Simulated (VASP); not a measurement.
**CoO: geometry relaxation (part 4 of 4)**

Continued. System: CoO (4 atoms in the cell). Method: Kohn-Sham DFT of a periodic cell, PBE, VASP PAW PBE potentials, recommended, spin-polarised (VASP 6.6.1); cutoff 250 eV, 10×10×8 k-mesh, Gaussian smearing of 0.02 eV, collinear spins. The structure derives from an entry of the Crystallography Open Database.

Geometry of the input (Å; fractional positions):
```
-0.0000  1.9482  -1.9482
-0.0000  1.9482  1.9482
3.8912  -0.0000  -0.0000
Co 0.0000  0.0000  0.0000
Co 0.5000  0.5000  0.5000
O  0.0000  0.0000  0.5000
O  0.5000  0.5000  0.0000
```

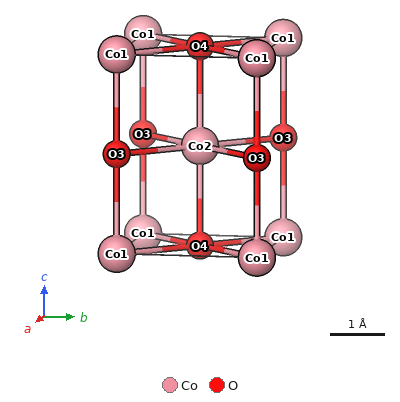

**Figure 1.** The geometry at step 13, counting from 0 (ball-and-stick view of the cell of the calculation, seen slightly off an axis; atoms are numbered from 1 in the order of the input).

### Trajectory as extended XYZ, continued
```
4
Lattice="0.0000 1.8936 -1.8936 0.0000 1.8936 1.8936 3.7816 -0.0000 0.0000" Properties=species:S:1:pos:R:3:forces:R:3 step=11 energy=-26.06364
Co    0.0000    0.0000    0.0000    0.0000   0.0000   0.0000
Co    1.8908    1.8936    0.0000    0.0000   0.0000   0.0000
O     1.8908    0.0000    0.0000    0.0000   0.0000   0.0000
O     0.0000    1.8936    0.0000    0.0000   0.0000   0.0000
4
Lattice="0.0000 1.8937 -1.8937 0.0000 1.8937 1.8937 3.7815 -0.0000 0.0000" Properties=species:S:1:pos:R:3:forces:R:3 step=12 energy=-26.06363
Co    0.0000    0.0000    0.0000    0.0000   0.0000   0.0000
Co    1.8907    1.8937    0.0000    0.0000   0.0000   0.0000
O     1.8907    1.8937   -1.8937    0.0000   0.0000   0.0000
O     0.0000    1.8937    0.0000    0.0000   0.0000   0.0000
4
Lattice="0.0000 1.8937 -1.8937 0.0000 1.8937 1.8937 3.7816 -0.0000 0.0000" Properties=species:S:1:pos:R:3:forces:R:3 step=13 energy=-26.06363
Co    0.0000    0.0000    0.0000    0.0000   0.0000   0.0000
Co    1.8908    1.8937    0.0000    0.0000   0.0000   0.0000
O     1.8908    0.0000    0.0000    0.0000   0.0000   0.0000
O     0.0000    1.8937    0.0000    0.0000   0.0000   0.0000
4
Lattice="0.0000 1.8937 -1.8937 0.0000 1.8937 1.8937 3.7816 -0.0000 0.0000" Properties=species:S:1:pos:R:3:forces:R:3 step=14 energy=-26.06363
Co    0.0000    0.0000    0.0000    0.0000   0.0000   0.0000
Co    1.8908    1.8937    0.0000    0.0000   0.0000   0.0000
O     1.8908    0.0000    0.0000    0.0000   0.0000   0.0000
O     0.0000    1.8937    0.0000    0.0000   0.0000   0.0000
```

### Summary

- outcome: converged
- space group (tolerance 0.01 Å): Fm-3m (225)
- electrons treated: 30
- free energy: −26.0636 eV
- Fermi energy: 13.830 eV
- gap on the k-point mesh: none (metallic)
- net moment of the cell: 0.00 μB
- pressure: −0.03 GPa
- final volume: 27.12 Å³
- largest force (length of the vector) at the end: under 0.001 eV/Å
- final cell: a = 2.678 Å, b = 2.678 Å, c = 3.782 Å, α = 90.00°, β = 90.00°, γ = 90.00°
- hardware: 1 thread of Intel Xeon (Granite Rapids), 64 GiB of memory available, shared host
- wall time: 2.4 min
- peak memory: 0.15 GiB

The volume changed by more than 5 % on the plane waves of the start, so the result carries a basis error; a second relaxation from the end is advised.

Follow-up:

There is a fault in the input of the VASP run above. ENCUT = 250 eV lies below the default cutoff (ENMAX) of the O potential. An incomplete basis shows most in the stress, where it acts as a false pressure (Pulay stress), and so also in a relaxed cell. The usual choice for stresses is about 1.3 times the largest ENMAX.

The run was repeated with this line in the INCAR, and nothing else changed:

```
ENCUT = 520
```

|  | first run | second run |
| --- | --- | --- |
| relaxed volume per atom (Å³) | 6.78 | 9.39 |
| relaxed length of the first cell vector (Å) | 2.678 | 2.917 |
| relaxed length of the third cell vector (Å) | 3.782 | 4.414 |

With the change the relaxed volume per atom grows by 2.61 Å³ (38 %). As far as this setting goes, the second run's values are the better ones. But the second run ends far from its input cell, whose plane waves it kept, so it should be relaxed again from there. The other settings and the input cell are as before, and weren't tested.

Both runs used VASP 6.6.1, the later one in a build with local bug fixes that don't change this comparison. The second took 12 min on one core of an Intel Xeon Platinum 8259CL, on a shared host.

Command line:

```sh
cat potpaw_PBE.64/Co/POTCAR potpaw_PBE.64/O/POTCAR > POTCAR
mpirun -np 1 vasp_std > vasp.out
```
